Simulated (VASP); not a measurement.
# Geometry relaxation of Ni (part 3 of 3)

Ni (1 atom in the cell); Kohn-Sham DFT of a periodic cell, PBE, VASP PAW PBE potentials, recommended, spin-polarised (VASP 6.6.1); cutoff 250 eV, 20×20×20 k-mesh, Gaussian smearing of 0.1 eV, collinear spins. The structure derives from an entry of the Crystallography Open Database.

Geometry of the input (Å; fractional positions):
```
0.0000  1.7335  1.7335
1.7335  0.0000  1.7335
1.7335  1.7335  0.0000
Ni 1.0000  -0.0000  0.0000
```

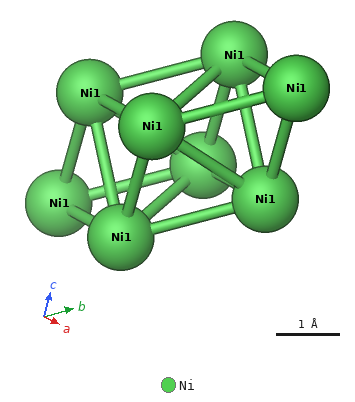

**Figure 1.** The geometry at step 4, counting from 0 (ball-and-stick view of the cell of the calculation, seen slightly off an axis; atoms are numbered from 1 in the order of the input).

Parts of OUTCAR, continued:
```
 number of electron       9.9999956 magnetization       0.6167993

------------------------ aborting loop because EDIFF is reached ----------------------------------------

  FORCE on cell =-STRESS in cart. coord.  units (eV):
  Direction    XX          YY          ZZ          XY          YZ          ZX
  --------------------------------------------------------------------------------------
  -------------------------------------------------------------------------------------
  Total       -0.0149072     -0.0149072     -0.0149072     -0.0000000      0.0000000      0.0000000
  in kB       -2.3238851     -2.3238851     -2.3238851     -0.0000000      0.0000000      0.0000000
  external PRESSURE =      -2.3238851 kB  Pullay stress =       0.0000000 kB

 VOLUME and BASIS-vectors are now :
 -----------------------------------------------------------------------------
  energy-cutoff  :      250.00
  volume of cell :       10.28
      direct lattice vectors                 reciprocal lattice vectors
    -0.000000000  1.725653378  1.725653378    -0.289745326  0.289745326  0.289745326
     1.725653378 -0.000000000  1.725653378     0.289745326 -0.289745326  0.289745326
     1.725653378  1.725653378 -0.000000000     0.289745326  0.289745326 -0.289745326

 POSITION                                       TOTAL-FORCE (eV/Angst)
 -----------------------------------------------------------------------------------
      1.72565      1.72565     -0.00000         0.000000      0.000000     -0.000000
 -----------------------------------------------------------------------------------
    total drift:                                0.000000      0.000000     -0.000000

  FREE ENERGIE OF THE ION-ELECTRON SYSTEM (eV)
  ---------------------------------------------------
  free  energy   TOTEN  =        -5.4355771539 eV

  energy  without entropy=       -5.4273717913  energy(sigma->0) =       -5.43147447

--------------------------------------- Ionic step        6  -------------------------------------------

 number of electron       9.9999956 magnetization       0.6167497

------------------------ aborting loop because EDIFF is reached ----------------------------------------

  FORCE on cell =-STRESS in cart. coord.  units (eV):
  Direction    XX          YY          ZZ          XY          YZ          ZX
  --------------------------------------------------------------------------------------
  -------------------------------------------------------------------------------------
  Total        0.0076170      0.0076170      0.0076170     -0.0000000     -0.0000000      0.0000000
  in kB        1.1882302      1.1882302      1.1882302     -0.0000000     -0.0000000      0.0000000
  external PRESSURE =       1.1882302 kB  Pullay stress =       0.0000000 kB

 VOLUME and BASIS-vectors are now :
 -----------------------------------------------------------------------------
  energy-cutoff  :      250.00
  volume of cell :       10.27
      direct lattice vectors                 reciprocal lattice vectors
    -0.000000000  1.725259235  1.725259235    -0.289811519  0.289811519  0.289811519
     1.725259235 -0.000000000  1.725259235     0.289811519 -0.289811519  0.289811519
     1.725259235  1.725259235 -0.000000000     0.289811519  0.289811519 -0.289811519

 POSITION                                       TOTAL-FORCE (eV/Angst)
 -----------------------------------------------------------------------------------
      0.00000      0.00000      0.00000         0.000000      0.000000      0.000000
 -----------------------------------------------------------------------------------
    total drift:                               -0.000000     -0.000000     -0.000000

  FREE ENERGIE OF THE ION-ELECTRON SYSTEM (eV)
  ---------------------------------------------------
  free  energy   TOTEN  =        -5.4355836834 eV

  energy  without entropy=       -5.4273856675  energy(sigma->0) =       -5.43148468

--------------------------------------- Ionic step        7  -------------------------------------------

 number of electron       9.9999956 magnetization       0.6167164

------------------------ aborting loop because EDIFF is reached ----------------------------------------

  FORCE on cell =-STRESS in cart. coord.  units (eV):
  Direction    XX          YY          ZZ          XY          YZ          ZX
  --------------------------------------------------------------------------------------
  -------------------------------------------------------------------------------------
  Total       -0.0077567     -0.0077567     -0.0077567     -0.0000000      0.0000000      0.0000000
  in kB       -1.2097464     -1.2097464     -1.2097464     -0.0000000      0.0000000      0.0000000
  external PRESSURE =      -1.2097464 kB  Pullay stress =       0.0000000 kB

 VOLUME and BASIS-vectors are now :
 -----------------------------------------------------------------------------
  energy-cutoff  :      250.00
  volume of cell :       10.27
      direct lattice vectors                 reciprocal lattice vectors
    -0.000000000  1.725392522  1.725392522    -0.289789131  0.289789131  0.289789131
     1.725392522 -0.000000000  1.725392522     0.289789131 -0.289789131  0.289789131
     1.725392522  1.725392522 -0.000000000     0.289789131  0.289789131 -0.289789131

 POSITION                                       TOTAL-FORCE (eV/Angst)
 -----------------------------------------------------------------------------------
      1.72539      1.72539     -0.00000         0.000000      0.000000     -0.000000
 -----------------------------------------------------------------------------------
    total drift:                                0.000000      0.000000     -0.000000

  FREE ENERGIE OF THE ION-ELECTRON SYSTEM (eV)
  ---------------------------------------------------
  free  energy   TOTEN  =        -5.4355825549 eV

  energy  without entropy=       -5.4273823612  energy(sigma->0) =       -5.43148246

--------------------------------------- Ionic step        8  -------------------------------------------

 number of electron       9.9999956 magnetization       0.6167420

 Free energy of the ion-electron system (eV)
  ---------------------------------------------------
  ext. energy  EPLUGINS =         0.00000000
  ---------------------------------------------------
  free energy    TOTEN  =        -5.43558322 eV

  energy without entropy =       -5.42738416  energy(sigma->0) =       -5.43148369

 E-fermi :  10.1775     XC(G=0): -13.5948

 val. band max:       10.1759817554   @ k =   0.4000   0.0000   0.0000
 cond. band min:      10.1775407026   @ k =   0.4000   0.2000   0.0000
 fundamental gap:      0.0015589472
 Fermi energy:        10.1775378401

 spin component 1

 k-point     1 :       0.0000    0.0000    0.0000
  band No.  band energies     occupation
      1       0.7953      1.00000
      2       7.6109      1.00000
      3       7.6109      1.00000
      4       7.6109      1.00000
      5       8.9016      1.00000
      6       8.9016      1.00000
      7      34.4677      0.00000
      8      38.7671      0.00000
      9      38.7671      0.00000

 k-point     2 :       0.0500    0.0000    0.0000
  band No.  band energies     occupation
      1       0.8976      1.00000
      2       7.5720      1.00000
      3       7.6237      1.00000
      4       7.6237      1.00000
      5       8.8646      1.00000
      6       8.8646      1.00000
      7      34.2169      0.00000
      8      37.3791      0.00000
      9      38.5547      0.00000

 k-point     3 :       0.1000    0.0000    0.0000
  band No.  band energies     occupation
      1       1.2008      1.00000
      2       7.5009      1.00000
      3       7.6933      1.00000
      4       7.6933      1.00000
      5       8.8404      1.00000
      6       8.8404      1.00000
      7      32.9456      0.00000
      8      35.9543      0.00000
      9      38.1003      0.00000

 k-point     4 :       0.1500    0.0000    0.0000
  band No.  band energies     occupation
      1       1.6920      1.00000
      2       7.3923      1.00000
      3       7.7731      1.00000
      4       7.7731      1.00000
      5       8.8212      1.00000
      6       8.8212      1.00000
      7      30.5336      0.00000
      8      35.4466      0.00000
      9      37.5831      0.00000

 k-point     5 :       0.2000    0.0000    0.0000
  band No.  band energies     occupation
      1       2.3451      1.00000
      2       7.2921      1.00000
      3       7.8340      1.00000
      4       7.8340      1.00000
      5       8.8464      1.00000
      6       8.8464      1.00000
      7      27.8860      0.00000
      8      35.0808      0.00000
      9      37.1135      0.00000

 [... the levels of 18 k-points are left out ...]

 k-point    24 :      -0.3500    0.0500    0.0000
  band No.  band energies     occupation
      1       4.7133      1.00000
      2       7.6915      1.00000
      3       7.7448      1.00000
      4       7.8797      1.00000
      5       9.2373      1.00000
      6       9.6159      1.00000
      7      19.8380      0.00000
      8      32.5897      0.00000
      9      35.1284      0.00000

 [... further k-points ...]

 spin component 2

 k-point     1 :       0.0000    0.0000    0.0000
  band No.  band energies     occupation
      1       0.7644      1.00000
      2       8.3490      1.00000
      3       8.3490      1.00000
      4       8.3490      1.00000
      5       9.4778      1.00000
      6       9.4778      1.00000
      7      34.3125      0.00000
      8      38.7447      0.00000
      9      38.7447      0.00000

 k-point     2 :       0.0500    0.0000    0.0000
  band No.  band energies     occupation
      1       0.8668      1.00000
      2       8.3076      1.00000
      3       8.3638      1.00000
      4       8.3638      1.00000
      5       9.4418      1.00000
      6       9.4418      1.00000
      7      34.0879      0.00000
      8      37.3683      0.00000
      9      38.5489      0.00000

 k-point     3 :       0.1000    0.0000    0.0000
  band No.  band energies     occupation
      1       1.1706      1.00000
      2       8.2253      1.00000
      3       8.4339      1.00000
      4       8.4339      1.00000
      5       9.4175      1.00000
      6       9.4175      1.00000
      7      32.9227      0.00000
      8      35.8777      0.00000
      9      38.1235      0.00000

 k-point     4 :       0.1500    0.0000    0.0000
  band No.  band energies     occupation
      1       1.6642      1.00000
      2       8.0988      1.00000
      3       8.5091      1.00000
      4       8.5092      1.00000
      5       9.4050      1.00000
      6       9.4050      1.00000
      7      30.5909      0.00000
      8      35.3322      0.00000
      9      37.6329      0.00000

 k-point     5 :       0.2000    0.0000    0.0000
  band No.  band energies     occupation
      1       2.3247      1.00000
      2       7.9700      1.00000
      3       8.5498      1.00000
      4       8.5499      1.00000
      5       9.4538      1.00000
      6       9.4538      1.00000
      7      27.9884      0.00000
      8      34.9617      0.00000
      9      37.1835      0.00000

 [... the levels of 18 k-points are left out ...]

 k-point    24 :      -0.3500    0.0500    0.0000
  band No.  band energies     occupation
      1       4.9353      1.00000
      2       8.2193      1.00000
      3       8.3267      1.00000
      4       8.3646      1.00000
      5       9.9559      0.99914
      6      10.2984      0.04364
      7      20.0851      0.00000
      8      32.5420      0.00000
      9      35.1488      0.00000

 [... further k-points ...]

------------------------ aborting loop because EDIFF is reached ----------------------------------------

  FORCE on cell =-STRESS in cart. coord.  units (eV):
  Direction    XX          YY          ZZ          XY          YZ          ZX
  --------------------------------------------------------------------------------------
  -------------------------------------------------------------------------------------
  Total        0.0003961      0.0003961      0.0003961      0.0000000     -0.0000000     -0.0000000
  in kB        0.0617790      0.0617790      0.0617790      0.0000000     -0.0000000     -0.0000000
  external PRESSURE =       0.0617790 kB  Pullay stress =       0.0000000 kB

 VOLUME and BASIS-vectors are now :
 -----------------------------------------------------------------------------
  energy-cutoff  :      250.00
  volume of cell :       10.27
      direct lattice vectors                 reciprocal lattice vectors
    -0.000000000  1.725325273  1.725325273    -0.289800427  0.289800427  0.289800427
     1.725325273 -0.000000000  1.725325273     0.289800427 -0.289800427  0.289800427
     1.725325273  1.725325273 -0.000000000     0.289800427  0.289800427 -0.289800427

 POSITION                                       TOTAL-FORCE (eV/Angst)
 -----------------------------------------------------------------------------------
      0.00000      0.00000      0.00000         0.000000      0.000000      0.000000
 -----------------------------------------------------------------------------------
    total drift:                               -0.000000     -0.000000     -0.000000

  FREE ENERGIE OF THE ION-ELECTRON SYSTEM (eV)
  ---------------------------------------------------
  free  energy   TOTEN  =        -5.4355832194 eV

  energy  without entropy=       -5.4273841604  energy(sigma->0) =       -5.43148369

 reached required accuracy - stopping structural energy minimisation

 total charge

# of ion       s       p       d       tot
------------------------------------------
    1        0.522   0.548   8.365   9.434

 magnetization (x)

# of ion       s       p       d       tot
------------------------------------------
    1       -0.006  -0.026   0.657   0.625
```

CONTCAR:
```
Ni
   1.00000000000000
    -0.0000000000000000    1.7253252727655388    1.7253252727655388
     1.7253252727655388   -0.0000000000000000    1.7253252727655388
     1.7253252727655388    1.7253252727655388   -0.0000000000000000
  Ni
     1
Direct
     0.0000000000000000    0.0000000000000000    0.0000000000000000

  0.00000000E+00  0.00000000E+00  0.00000000E+00
```

Trajectory as extended XYZ (Å, eV, eV/Å), 8 frames, from step=0 to step=7:
```
1
Lattice="0.0000 1.7335 1.7335 1.7335 0.0000 1.7335 1.7335 1.7335 0.0000" Properties=species:S:1:pos:R:3:forces:R:3 step=0 energy=-5.43319
Ni    0.0000    0.0000    0.0000    0.0000   0.0000   0.0000
1
Lattice="-0.0000 1.7056 1.7056 1.7056 -0.0000 1.7056 1.7056 1.7056 -0.0000" Properties=species:S:1:pos:R:3:forces:R:3 step=1 energy=-5.42195
Ni    1.7056    0.0000    1.7056    0.0000   0.0000   0.0000
1
Lattice="-0.0000 1.7253 1.7253 1.7253 -0.0000 1.7253 1.7253 1.7253 -0.0000" Properties=species:S:1:pos:R:3:forces:R:3 step=2 energy=-5.43558
Ni    0.0000    0.0000    0.0000    0.0000   0.0000   0.0000
1
Lattice="-0.0000 1.7252 1.7252 1.7252 -0.0000 1.7252 1.7252 1.7252 -0.0000" Properties=species:S:1:pos:R:3:forces:R:3 step=3 energy=-5.43558
Ni    1.7252    0.0000    1.7252    0.0000   0.0000   0.0000
1
Lattice="-0.0000 1.7257 1.7257 1.7257 -0.0000 1.7257 1.7257 1.7257 -0.0000" Properties=species:S:1:pos:R:3:forces:R:3 step=4 energy=-5.43558
Ni    1.7257    1.7257    0.0000    0.0000   0.0000   0.0000
1
Lattice="-0.0000 1.7253 1.7253 1.7253 -0.0000 1.7253 1.7253 1.7253 -0.0000" Properties=species:S:1:pos:R:3:forces:R:3 step=5 energy=-5.43558
Ni    0.0000    0.0000    0.0000    0.0000   0.0000   0.0000
1
Lattice="-0.0000 1.7254 1.7254 1.7254 -0.0000 1.7254 1.7254 1.7254 -0.0000" Properties=species:S:1:pos:R:3:forces:R:3 step=6 energy=-5.43558
Ni    1.7254    1.7254    0.0000    0.0000   0.0000   0.0000
1
Lattice="-0.0000 1.7253 1.7253 1.7253 -0.0000 1.7253 1.7253 1.7253 -0.0000" Properties=species:S:1:pos:R:3:forces:R:3 step=7 energy=-5.43558
Ni    0.0000    0.0000    0.0000    0.0000   0.0000   0.0000
```

Results in brief:

```json
{"quantity": "outcome", "value": "converged"}
{"quantity": "space group (tolerance 0.01 Å)", "value": "Fm-3m (225)"}
{"quantity": "electrons treated", "value": "10"}
{"quantity": "free energy", "value": "−5.4356 eV"}
{"quantity": "gap on the k-point mesh", "value": "none (metallic)"}
{"quantity": "net moment of the cell", "value": "0.62 μB"}
{"quantity": "pressure", "value": "0.01 GPa"}
{"quantity": "final volume", "value": "10.27 Å³"}
{"quantity": "largest force (length of the vector) at the end", "value": "under 0.001 eV/Å"}
{"quantity": "final cell", "value": "a = 2.440 Å, b = 2.440 Å, c = 2.440 Å, α = 60.00°, β = 60.00°, γ = 60.00°"}
{"quantity": "wall time", "value": "68 s"}
{"quantity": "peak memory", "value": "0.13 GiB"}
```

Hardware: one MPI rank of Intel Xeon Platinum 8259CL (Skylake/Cascade Lake). The host was shared with other jobs.

A second look at the settings:

A setting needs another look in the VASP run above. ENCUT = 250 eV lies below the default cutoff (ENMAX) of the Ni potential. An incomplete basis shows most in the stress, where it acts as a false pressure (Pulay stress), and so also in a relaxed cell. The usual choice for stresses is about 1.3 times the largest ENMAX.

The run was repeated with this line in the INCAR, and nothing else changed:

```
ENCUT = 360
```

|  | first run | second run |
| --- | --- | --- |
| relaxed volume per atom (Å³) | 10.27 | 10.86 |
| relaxed length of the first cell vector (Å) | 2.440 | 2.486 |
| size of the cell's net moment (μB) | 0.62 | 0.63 |

With the change the relaxed volume per atom grows by 0.59 Å³ (5.7 %). As far as this setting goes, the second run's values are the better ones. The other settings and the input cell are as before, and weren't tested.

Both runs used VASP 6.6.1, the later one in a build with local bug fixes that don't change this comparison. The second took 28 s on one core of an Intel Xeon 6975P-C, on a shared host.

The run was launched with:

```sh
cat potpaw_PBE.64/Ni/POTCAR > POTCAR
mpirun -np 1 vasp_std > vasp.out
```
